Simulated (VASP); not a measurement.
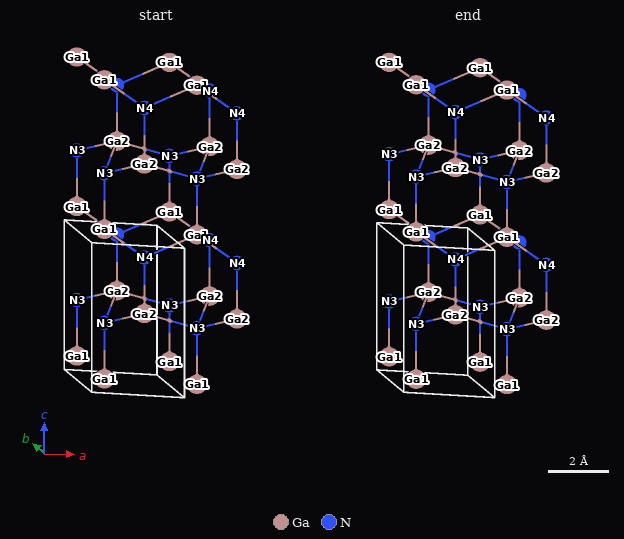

The structure of crystalline GaN (set up in P6_3mc) before (left) and after (right) a relaxation, at one scale.

Style: ball-and-stick. Shown: the cell of the calculation, repeated 2 × 2 × 2 with one cell outlined, slightly off an axis.

The run lets cell and atoms move.

The calculation used VASP, Kohn-Sham DFT of a periodic cell, LDA, VASP PAW LDA potentials, recommended.

Input
```
ALGO = Normal
EDIFF = 1E-7
EDIFFG = -0.002
ENCUT = 350
IBRION = 2
ISIF = 3
ISMEAR = 0
KPAR = 4
LASPH = True
LCHARG = False
LREAL = False
LWAVE = False
NELM = 80
NSW = 80
PREC = Accurate
SIGMA = 0.02
```

Launched with:
```bash
cat potpaw_LDA.64/Ga_d/POTCAR potpaw_LDA.64/N/POTCAR > POTCAR
mpirun -np 4 vasp_std > vasp.out
```

Describe what moved and what it gained.

Answer. After 11 geometry steps the energy has fallen by 24.0 meV per atom. The largest force component goes from 0.13 to 0.00012 eV/Å. Pressure: −12.46 GPa at the start and 0.01 GPa at the end. No atom moves by more than 0.005 Å relative to the cell. Cell: a = b 3.180 → 3.121 Å (−1.9 %), c 5.166 → 5.086 Å (−1.5 %). Volume −5.2 %. Near-neighbour distances that change, for instance: Ga1–N4 1.946 → 1.909 Å, Ga1–N3 1.937 → 1.914 Å. The space group stays P6_3mc (No. 186). At step 1 the optimiser overshot: the energy rose above the start, and later steps came back.

The LDA cell relaxation behind this (4 atoms in its input) took 26 s (wall time) on 4 MPI ranks of Intel Xeon Platinum 8259CL (Skylake/Cascade Lake). The host was shared, so the time is rough.

A second look at the settings:

There is a fault in the input of the VASP run above. ENCUT = 350 eV lies below the default cutoff (ENMAX) of the N potential. An incomplete basis shows most in the stress, where it acts as a false pressure (Pulay stress), and so also in a relaxed cell. The usual choice for stresses is about 1.3 times the largest ENMAX.

So the calculation was run again with this line in the INCAR, and nothing else changed:

```
ENCUT = 520
```

|  | first run | second run |
| --- | --- | --- |
| relaxed volume per atom (Å³) | 10.73 | 11.11 |
| relaxed length of the first cell vector (Å) | 3.121 | 3.158 |
| relaxed length of the third cell vector (Å) | 5.086 | 5.147 |
| gap on the k mesh (eV) | 2.32 | 2.11 |

With the change the relaxed volume per atom grows by 0.38 Å³ (3.5 %) and the gap falls by 0.21 eV. As far as this setting goes, the second run's values are the better ones. The other settings and the input cell are as before, and weren't tested.

Both runs used VASP 6.6.1, the later one in a build with local bug fixes that don't change this comparison. The second took 56 s on one core of an Intel Xeon 6975P-C, on a shared host.
